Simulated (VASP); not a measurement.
# Geometry relaxation, with input and output: TiN (part 1 of 3)

- system: TiN (2 atoms in the cell)
- method: Kohn-Sham DFT of a periodic cell, PBE, VASP PAW PBE potentials, recommended, no spin polarisation (VASP 6.6.1)

The structure derives from an entry of the Crystallography Open Database.

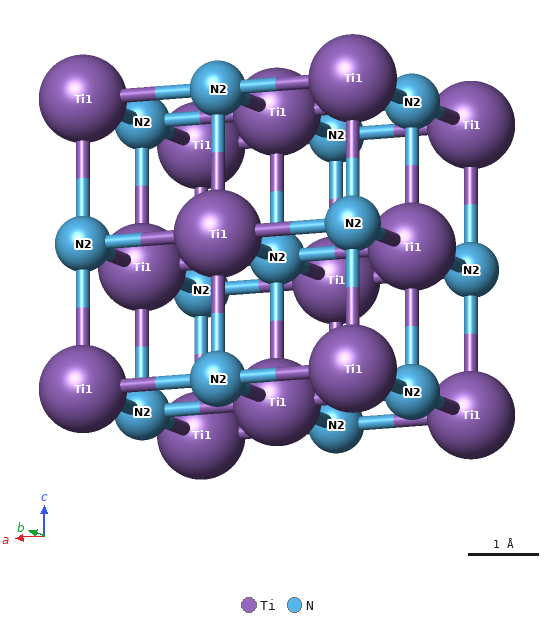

*The structure as given in the input (ball-and-stick view of the cell 4 times as large as that of the calculation, set on its symmetry axes, seen at an oblique angle; atoms are numbered from 1 in the order of the input). An atom can appear more than once, as a periodic image.*

Near neighbours in the periodic cell (some may lie outside the picture): Ti has 6 N at 2.12 Å; N has 6 Ti at 2.12 Å.

Summary:

| quantity | value |
| --- | --- |
| outcome | converged |
| space group (tolerance 0.01 Å) | Fm-3m (225) |
| electrons treated | 17 |
| free energy | −19.6204 eV |
| gap on the k-point mesh | none (metallic) |
| pressure | −0.03 GPa |
| final volume | 18.54 Å³ |
| largest force (length of the vector) at the end | under 0.001 eV/Å |
| final cell | a = 2.971 Å, b = 2.971 Å, c = 2.971 Å, α = 60.00°, β = 60.00°, γ = 60.00° |
| hardware | 1 thread of Intel Xeon @ 2.50GHz (Skylake/Cascade Lake), 96 GiB of memory available, shared host |
| wall time | 1.8 min |
| peak memory | 0.13 GiB |

Notes:

The cell holds an odd number of electrons but the run has no spin polarisation.

INCAR:
```
SYSTEM = TiN
PREC = Accurate ; ENCUT = 350
EDIFF = 1E-7 ; ISMEAR = 0
SIGMA = 0.02 ; LREAL = .False.
LASPH = .True. ; NELM = 80
ALGO = Fast ; ISIF = 3
LWAVE = .False. ; LCHARG = .False.
GGA = PE ; IBRION = 2
NSW = 80 ; EDIFFG = -0.002
```

KPOINTS:
```
regular mesh
0
Gamma
  12 12 12
  0 0 0
```

POSCAR:
```
TiN
1.0
    0.0000000000      2.1190000000      2.1190000000
    2.1190000000      0.0000000000      2.1190000000
    2.1190000000      2.1190000000      0.0000000000
Ti N
1 1
Direct
    0.0000000000      0.0000000000      0.0000000000
    0.5000000000      0.5000000000      0.5000000000
```

Run as:
```bash
cat potpaw_PBE.64/Ti_sv/POTCAR potpaw_PBE.64/N/POTCAR > POTCAR
mpirun -np 1 vasp_std > vasp.out
```

OSZICAR:
```
N       E                     dE             d eps       ncg     rms          rms(c)
DAV:   1     0.111881552882E+03    0.11188E+03   -0.69875E+03  1744   0.131E+03
DAV:   2    -0.158540785874E+02   -0.12774E+03   -0.12253E+03  1880   0.361E+02
DAV:   3    -0.243070821015E+02   -0.84530E+01   -0.83272E+01  2064   0.962E+01
DAV:   4    -0.246463937661E+02   -0.33931E+00   -0.33844E+00  2296   0.182E+01
DAV:   5    -0.246613050081E+02   -0.14911E-01   -0.14910E-01  2280   0.307E+00    0.180E+01
RMM:   6    -0.196661197163E+02    0.49952E+01   -0.24172E+01  2132   0.448E+01    0.545E+00
RMM:   7    -0.195136588782E+02    0.15246E+00   -0.22149E+00  2089   0.160E+01    0.440E+00
RMM:   8    -0.196398631596E+02   -0.12620E+00   -0.16514E+00  2130   0.112E+01    0.461E+00
RMM:   9    -0.195803721148E+02    0.59491E-01   -0.48095E-01  2128   0.714E+00    0.901E-01
RMM:  10    -0.196097779824E+02   -0.29406E-01   -0.22225E-01  2317   0.307E+00    0.203E+00
RMM:  11    -0.196006640537E+02    0.91139E-02   -0.10677E-01  2061   0.407E+00    0.445E-01
RMM:  12    -0.196052911978E+02   -0.46271E-02   -0.51998E-02  2517   0.130E+00    0.489E-01
RMM:  13    -0.196067528304E+02   -0.14616E-02   -0.16552E-02  2624   0.658E-01    0.521E-01
RMM:  14    -0.196077979142E+02   -0.10451E-02   -0.77862E-03  2296   0.557E-01    0.614E-01
RMM:  15    -0.196068773304E+02    0.92058E-03   -0.38369E-03  2058   0.656E-01    0.271E-01
RMM:  16    -0.196067855939E+02    0.91737E-04   -0.28267E-03  2070   0.497E-01    0.401E-02
RMM:  17    -0.196069011872E+02   -0.11559E-03   -0.12073E-03  2339   0.254E-01    0.568E-02
RMM:  18    -0.196069134403E+02   -0.12253E-04   -0.55337E-04  2173   0.212E-01    0.303E-02
RMM:  19    -0.196069453545E+02   -0.31914E-04   -0.33481E-04  2593   0.107E-01    0.346E-02
RMM:  20    -0.196069478227E+02   -0.24682E-05   -0.11466E-04  2430   0.726E-02    0.167E-02
RMM:  21    -0.196069540910E+02   -0.62683E-05   -0.80291E-05  2552   0.471E-02    0.159E-02
RMM:  22    -0.196069547123E+02   -0.62132E-06   -0.29880E-05  2393   0.362E-02    0.115E-02
RMM:  23    -0.196069544216E+02    0.29073E-06   -0.17208E-05  2349   0.287E-02    0.723E-03
RMM:  24    -0.196069529989E+02    0.14227E-05    0.13132E-07  2141   0.220E-02    0.687E-03
RMM:  25    -0.196069508012E+02    0.21978E-05    0.24086E-06  2211   0.206E-02    0.259E-03
RMM:  26    -0.196069479264E+02    0.28747E-05    0.13203E-05  1862   0.164E-02    0.697E-04
RMM:  27    -0.196069454922E+02    0.24342E-05    0.99554E-06  1785   0.139E-02    0.391E-04
RMM:  28    -0.196069421202E+02    0.33720E-05    0.20239E-05  1551   0.122E-02    0.181E-04
RMM:  29    -0.196069392467E+02    0.28735E-05    0.14419E-05  1505   0.109E-02    0.276E-04
RMM:  30    -0.196069353336E+02    0.39131E-05    0.24670E-05  1466   0.102E-02    0.281E-04
RMM:  31    -0.196069312269E+02    0.41067E-05    0.25045E-05  1413   0.946E-03    0.286E-04
RMM:  32    -0.196069269230E+02    0.43039E-05    0.27054E-05  1348   0.898E-03    0.306E-04
RMM:  33    -0.196069214366E+02    0.54865E-05    0.36729E-05  1373   0.861E-03    0.350E-04
RMM:  34    -0.196069171186E+02    0.43179E-05    0.25145E-05  1245   0.815E-03    0.391E-04
RMM:  35    -0.196069103724E+02    0.67462E-05    0.46582E-05  1263   0.803E-03    0.430E-04
RMM:  36    -0.196069071057E+02    0.32668E-05    0.12264E-05  1179   0.782E-03    0.485E-04
RMM:  37    -0.196068989261E+02    0.81795E-05    0.57982E-05  1161   0.763E-03    0.467E-04
RMM:  38    -0.196068998667E+02   -0.94052E-06   -0.32121E-05  1128   0.739E-03    0.487E-04
RMM:  39    -0.196068902619E+02    0.96048E-05    0.70175E-05  1098   0.713E-03    0.492E-04
RMM:  40    -0.196069059717E+02   -0.15710E-04   -0.18086E-04  1065   0.695E-03    0.521E-04
RMM:  41    -0.196068982379E+02    0.77338E-05    0.54934E-05  1046   0.648E-03    0.498E-04
RMM:  42    -0.196069198038E+02   -0.21566E-04   -0.23363E-04  1032   0.642E-03    0.581E-04
RMM:  43    -0.196069137080E+02    0.60958E-05    0.43120E-05  1059   0.638E-03    0.529E-04
RMM:  44    -0.196069260081E+02   -0.12300E-04   -0.13929E-04  1035   0.618E-03    0.543E-04
RMM:  45    -0.196069219206E+02    0.40875E-05    0.23840E-05  1044   0.617E-03    0.534E-04
RMM:  46    -0.196069151037E+02    0.68169E-05    0.50081E-05   955   0.580E-03    0.523E-04
RMM:  47    -0.196069078958E+02    0.72080E-05    0.49449E-05  1000   0.611E-03    0.515E-04
RMM:  48    -0.196068973209E+02    0.10575E-04    0.80180E-05   990   0.602E-03    0.514E-04
RMM:  49    -0.196068875160E+02    0.98048E-05    0.68842E-05  1006   0.631E-03    0.497E-04
RMM:  50    -0.196068742023E+02    0.13314E-04    0.10115E-04   958   0.629E-03    0.467E-04
RMM:  51    -0.196068621601E+02    0.12042E-04    0.85060E-05  1019   0.660E-03    0.415E-04
RMM:  52    -0.196068474272E+02    0.14733E-04    0.11041E-04   965   0.665E-03    0.390E-04
RMM:  53    -0.196068346836E+02    0.12744E-04    0.87722E-05   993   0.685E-03    0.346E-04
RMM:  54    -0.196068184713E+02    0.16212E-04    0.12046E-04  1071   0.708E-03    0.272E-04
RMM:  55    -0.196068045711E+02    0.13900E-04    0.93313E-05  1077   0.722E-03    0.178E-04
RMM:  56    -0.196067861821E+02    0.18389E-04    0.13588E-04  1061   0.735E-03    0.101E-04
RMM:  57    -0.196067704921E+02    0.15690E-04    0.10375E-04  1013   0.758E-03    0.117E-04
RMM:  58    -0.196067493811E+02    0.21111E-04    0.15548E-04   988   0.761E-03    0.138E-04
RMM:  59    -0.196067313266E+02    0.18055E-04    0.11849E-04   963   0.785E-03    0.152E-04
RMM:  60    -0.196067069787E+02    0.24348E-04    0.17874E-04   999   0.795E-03    0.167E-04
RMM:  61    -0.196066857209E+02    0.21258E-04    0.14003E-04   952   0.808E-03    0.188E-04
RMM:  62    -0.196066576131E+02    0.28108E-04    0.20570E-04   957   0.819E-03    0.209E-04
RMM:  63    -0.196066324812E+02    0.25132E-04    0.16640E-04   946   0.844E-03    0.214E-04
RMM:  64    -0.196066001835E+02    0.32298E-04    0.23524E-04   979   0.861E-03    0.248E-04
RMM:  65    -0.196065701685E+02    0.30015E-04    0.20071E-04   938   0.883E-03    0.257E-04
RMM:  66    -0.196065333439E+02    0.36825E-04    0.26617E-04   990   0.900E-03    0.287E-04
RMM:  67    -0.196064974348E+02    0.35909E-04    0.24264E-04   945   0.921E-03    0.305E-04
RMM:  68    -0.196064560712E+02    0.41364E-04    0.29504E-04   964   0.947E-03    0.332E-04
RMM:  69    -0.196064129812E+02    0.43090E-04    0.29456E-04   938   0.973E-03    0.354E-04
RMM:  70    -0.196063677420E+02    0.45239E-04    0.31497E-04   954   0.998E-03    0.393E-04
RMM:  71    -0.196063159401E+02    0.51802E-04    0.35860E-04   979   0.103E-02    0.415E-04
RMM:  72    -0.196062689900E+02    0.46950E-04    0.31086E-04   980   0.104E-02    0.450E-04
RMM:  73    -0.196062065205E+02    0.62470E-04    0.43894E-04   966   0.107E-02    0.473E-04
RMM:  74    -0.196061636383E+02    0.42882E-04    0.24671E-04   916   0.109E-02    0.531E-04
RMM:  75    -0.196060879100E+02    0.75728E-04    0.54235E-04   960   0.112E-02    0.562E-04
RMM:  76    -0.196060648586E+02    0.23051E-04    0.23433E-05   951   0.114E-02    0.619E-04
RMM:  77    -0.196059731394E+02    0.91719E-04    0.67386E-04   960   0.115E-02    0.649E-04
RMM:  78    -0.196060168149E+02   -0.43676E-04   -0.66625E-04   930   0.116E-02    0.715E-04
RMM:  79    -0.196059130070E+02    0.10381E-03    0.78513E-04   941   0.112E-02    0.746E-04
RMM:  80    -0.196061766547E+02   -0.26365E-03   -0.28664E-03   947   0.113E-02
   1 F= -.19606177E+02 E0= -.19605968E+02  d E =-.196062E+02
       N       E                     dE             d eps       ncg     rms          rms(c)
DAV:   1    -0.204275372065E+02   -0.82162E+00   -0.22373E+01  1744   0.757E+01    0.919E+00
RMM:   2    -0.195980844067E+02    0.82945E+00   -0.21431E+00  1993   0.207E+01    0.290E+00
RMM:   3    -0.194962466310E+02    0.10184E+00   -0.75632E-01  2095   0.879E+00    0.666E-01
RMM:   4    -0.195337574062E+02   -0.37511E-01   -0.42897E-01  2214   0.480E+00    0.592E-01
RMM:   5    -0.195507702721E+02   -0.17013E-01   -0.12072E-01  2350   0.245E+00    0.475E-01
RMM:   6    -0.195570501320E+02   -0.62799E-02   -0.39608E-02  2460   0.127E+00    0.599E-01
RMM:   7    -0.195589287012E+02   -0.18786E-02   -0.13328E-02  2524   0.641E-01    0.619E-01
RMM:   8    -0.195701913589E+02   -0.11263E-01   -0.20685E-02  2185   0.119E+00    0.588E-01
RMM:   9    -0.195758492935E+02   -0.56579E-02   -0.14769E-02  2474   0.876E-01    0.115E+00
RMM:  10    -0.195742155277E+02    0.16338E-02   -0.36374E-03  2443   0.531E-01    0.899E-01
RMM:  11    -0.195723076442E+02    0.19079E-02   -0.33364E-03  2174   0.669E-01    0.459E-01
RMM:  12    -0.195720928602E+02    0.21478E-03   -0.27044E-03  2362   0.582E-01    0.665E-02
RMM:  13    -0.195720456387E+02    0.47222E-04    0.11534E-04  2153   0.203E-01    0.743E-02
RMM:  14    -0.195720241067E+02    0.21532E-04    0.95198E-05  2399   0.984E-02    0.808E-02
RMM:  15    -0.195719626348E+02    0.61472E-04    0.43771E-04  2452   0.600E-02    0.791E-02
RMM:  16    -0.195719165293E+02    0.46105E-04    0.20439E-04  2382   0.133E-01    0.103E-02
RMM:  17    -0.195718360053E+02    0.80524E-04    0.55241E-04  2156   0.978E-02    0.258E-02
RMM:  18    -0.195717789251E+02    0.57080E-04    0.37405E-04  2369   0.561E-02    0.417E-02
RMM:  19    -0.195716854219E+02    0.93503E-04    0.70998E-04  2322   0.353E-02    0.349E-02
RMM:  20    -0.195716105918E+02    0.74830E-04    0.47623E-04  2282   0.535E-02    0.886E-03
RMM:  21    -0.195715013888E+02    0.10920E-03    0.84622E-04  2103   0.314E-02    0.254E-03
RMM:  22    -0.195714109580E+02    0.90431E-04    0.61320E-04  1953   0.223E-02    0.261E-03
RMM:  23    -0.195712811348E+02    0.12982E-03    0.99965E-04  1655   0.178E-02    0.245E-03
RMM:  24    -0.195711701926E+02    0.11094E-03    0.76026E-04  1394   0.165E-02    0.266E-03
RMM:  25    -0.195710188693E+02    0.15132E-03    0.11573E-03  1463   0.166E-02    0.215E-03
RMM:  26    -0.195708836322E+02    0.13524E-03    0.93584E-04  1376   0.172E-02    0.109E-03
RMM:  27    -0.195707105445E+02    0.17309E-03    0.13124E-03  1422   0.170E-02    0.428E-04
RMM:  28    -0.195705539924E+02    0.15655E-03    0.11346E-03  1263   0.167E-02    0.556E-04
RMM:  29    -0.195704190830E+02    0.13491E-03    0.12912E-03  1122   0.152E-02    0.235E-03
RMM:  30    -0.195703741664E+02    0.44917E-04    0.62293E-04  1116   0.959E-03    0.409E-03
RMM:  31    -0.195703701676E+02    0.39988E-05    0.10575E-04  1057   0.410E-03    0.439E-03
RMM:  32    -0.195703701197E+02    0.47955E-07    0.20935E-06  1229   0.292E-03    0.430E-03
RMM:  33    -0.195703701074E+02    0.12301E-07   -0.16553E-07  1029   0.272E-03
   2 F= -.19570370E+02 E0= -.19570186E+02  d E =0.358065E-01
       N       E                     dE             d eps       ncg     rms          rms(c)
DAV:   1    -0.200083685773E+02   -0.43800E+00   -0.10061E+01  1784   0.537E+01    0.628E+00
RMM:   2    -0.196199265255E+02    0.38844E+00   -0.12227E+00  2012   0.155E+01    0.200E+00
RMM:   3    -0.195770450835E+02    0.42881E-01   -0.39597E-01  2146   0.602E+00    0.484E-01
RMM:   4    -0.195991115084E+02   -0.22066E-01   -0.26221E-01  2191   0.370E+00    0.493E-01
RMM:   5    -0.196071048568E+02   -0.79933E-02   -0.66611E-02  2421   0.168E+00    0.563E-01
RMM:   6    -0.196084620746E+02   -0.13572E-02   -0.17520E-02  2468   0.849E-01    0.681E-01
RMM:   7    -0.196227573260E+02   -0.14295E-01   -0.35348E-02  2362   0.113E+00    0.118E+00
RMM:   8    -0.196264823454E+02   -0.37250E-02   -0.10491E-02  2442   0.699E-01    0.160E+00
RMM:   9    -0.196267617322E+02   -0.27939E-03   -0.34578E-03  2555   0.341E-01    0.166E+00
RMM:  10    -0.196285578623E+02   -0.17961E-02   -0.19893E-03  2382   0.339E-01    0.181E+00
RMM:  11    -0.196234856554E+02    0.50722E-02   -0.35864E-03  2443   0.796E-01    0.132E+00
RMM:  12    -0.196208536219E+02    0.26320E-02   -0.51985E-03  2505   0.892E-01    0.742E-01
RMM:  13    -0.196202923075E+02    0.56131E-03   -0.17353E-03  2286   0.447E-01    0.440E-01
RMM:  14    -0.196202793377E+02    0.12970E-04   -0.72964E-04  2318   0.246E-01    0.282E-01
RMM:  15    -0.196203331755E+02   -0.53838E-04   -0.42980E-04  2379   0.192E-01    0.150E-01
RMM:  16    -0.196203797880E+02   -0.46613E-04   -0.10861E-04  2483   0.678E-02    0.141E-01
RMM:  17    -0.196203945286E+02   -0.14741E-04   -0.31601E-05  2391   0.480E-02    0.124E-01
RMM:  18    -0.196203992044E+02   -0.46757E-05   -0.15208E-05  2386   0.246E-02    0.121E-01
RMM:  19    -0.196203902480E+02    0.89564E-05   -0.58611E-05  2454   0.972E-02    0.578E-02
RMM:  20    -0.196203928052E+02   -0.25572E-05   -0.23889E-05  2377   0.607E-02    0.205E-02
RMM:  21    -0.196203944824E+02   -0.16772E-05   -0.66937E-06  2364   0.285E-02    0.491E-03
```

(Continued in part 2 of 3.)

A closer look at the VASP input:

A setting needs another look in the VASP run above. ENCUT = 350 eV lies below the default cutoff (ENMAX) of the N potential. An incomplete basis shows most in the stress, where it acts as a false pressure (Pulay stress), and so also in a relaxed cell. The usual choice for stresses is about 1.3 times the largest ENMAX.

The run was repeated with this line in the INCAR, all else as before:

```
ENCUT = 520
```

|  | first run | second run |
| --- | --- | --- |
| relaxed volume per atom (Å³) | 9.27 | 9.59 |
| relaxed length of the first cell vector (Å) | 2.971 | 3.005 |

With the change the relaxed volume per atom grows by 0.32 Å³ (3.5 %). As far as this setting goes, the second run's values are the better ones. The other settings and the input cell are as before, and weren't tested.

Both runs used VASP 6.6.1, the later one in a build with local bug fixes that don't change this comparison. The second took 81 s on one core of an Intel Xeon 6975P-C, on a shared host.
